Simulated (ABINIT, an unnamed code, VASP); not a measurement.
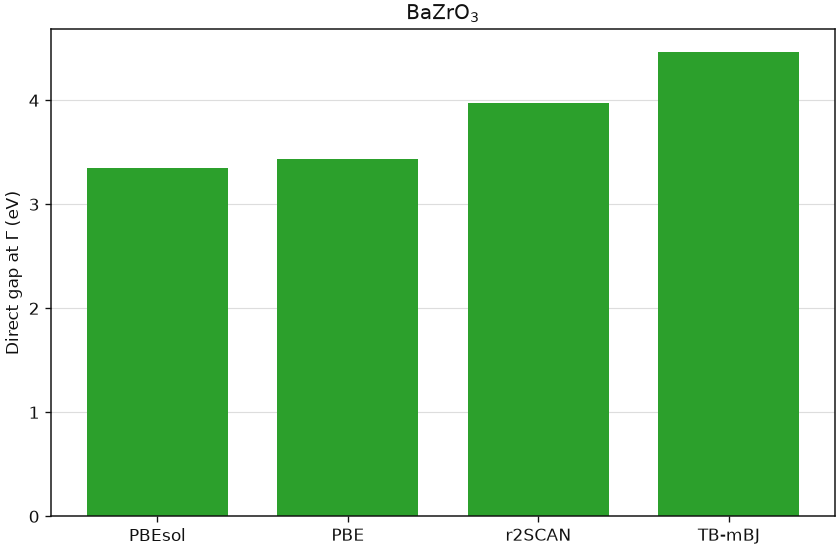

Direct gap at Γ, by several methods on one cell of cubic perovskite-type BaZrO₃, space group Pm-3m, 5 atoms in the cell; cubic a = 4.191 Å. All runs are without spin-orbit coupling and carry no moments. The cell is at 4 GPa in PBE. The smallest gap is indirect or lies off these points.

```
method  program  Γ (eV)
PBEsol  unnamed    3.35
   PBE  unnamed    3.44
r2SCAN  unnamed    3.97
TB-mBJ   ABINIT    4.46
```

Question: Estimate the G0W0@PBE values. It was run as: PBE, VASP PAW PBE potentials, release 64 (Ba_sv_GW, Zr_sv_GW, O_GW), 4×4×4 k mesh, 500 eV cutoff, Gaussian smearing of 0.01 eV (VASP), G0W0 with GW iterations 1, cutoff of the response function 150 eV, frequency points 50 and empty bands 307.

Answer: It starts from PBE, whose row gives 3.44 eV at Γ in another program. G0W0@PBE gives 4.91 eV at Γ, which is +1.47 eV from PBE at Γ.

Question: How do the methods rank at Γ?

Answer: From low to high: PBEsol 3.35, PBE 3.44, r2SCAN 3.97, TB-mBJ 4.46, G0W0@PBE 4.91 eV.

Settings. PBEsol: unnamed-code PAW, 6×6×6 k mesh, 420 eV cutoff, Fermi-Dirac smearing of 0.05 eV (unnamed code). PBE: unnamed-code PAW, 6×6×6 k mesh, 420 eV cutoff, Fermi-Dirac smearing of 0.05 eV (unnamed code). r2SCAN: unnamed-code PAW, 6×6×6 k mesh, 500 eV cutoff, Fermi-Dirac smearing of 0.05 eV (unnamed code). TB-mBJ: JTH PAW LDA v2.0, 5×5×5 k mesh, 762 eV cutoff, Fermi-Dirac smearing of 0.05 eV (ABINIT 10.8.3 (patched build)).

These are five of the 18 methods that were run on this cell. The runs come from different programs and meshes, which adds differences of its own. PBEsol, r2SCAN and TB-mBJ: the PAW data sets were made with another functional. LDA, GGA and most meta-GGA functionals understate gaps. TB-mBJ: the constant c of TB-mBJ comes from the pseudo density here, which moves gaps by up to 0.3 eV between sets of potentials. G0W0@PBE: screening cutoff and mesh are small and nothing is extrapolated, so the quasiparticle values aren't converged. Over all k points computed the smallest gap is 3.16 eV in PBEsol, 3.24 eV in PBE, 3.76 eV in r2SCAN, 4.15 eV in TB-mBJ and 4.68 eV in G0W0@PBE (mesh alone). The GW values are at finite bands, cutoffs and mesh, short of the basis limit.

Wall-clock times with 5 atoms in the input: PBEsol band structure in the unnamed code, 2.9 s on 2 threads; r2SCAN band structure in the unnamed code, 2.9 s on 2 threads; PBE band structure in the unnamed code, 3.5 s on 2 threads. They ran on various AMD EPYC, Arm Neoverse and Intel Xeon processors. The hosts were shared with other jobs. The unnamed code was a development build.

Follow-up:

A setting needs another look in the VASP run above. The frequency grid, with NOMEGA = 50 and OMEGAMAX left to VASP, is too coarse. By default VASP stretches the grid to reach the deepest valence level, and Zr_sv_GW holds deep semicore states, so few points are left for the transitions near the gap.

So the calculation was run again with these lines in the INCAR, all else as before:

```
NOMEGA = 96
OMEGAMAX = 30
```

A third run, with NOMEGA = 192, tests whether that is enough.

|  | first run | second run | third run |
| --- | --- | --- | --- |
| quasiparticle gap (eV) | 4.68 | 4.62 | 4.61 |
| least direct quasiparticle gap (eV) | 4.91 | 4.85 | 4.84 |

The coarse grid made the gap 0.06 eV wider than the second run's. Refining further moves it by only 0.01 eV, so about 4.61 eV is the value to keep from these settings. The k mesh, the bands and the response cutoff are unchanged, so this says nothing about their convergence.

All runs used VASP 6.6.1, the later ones in a build with local bug fixes that don't change this comparison.

The programs were launched with these commands:

- unnamed code: `dft run input.yaml --threads 2 --pin off --max-ram 5632MiB --backend cpu --events-out ev --progress --plain --runs-dir out`
- ABINIT: `abinit run.abi > log 2>&1`
- VASP: `mpirun -np 4 vasp_std > vasp.out`
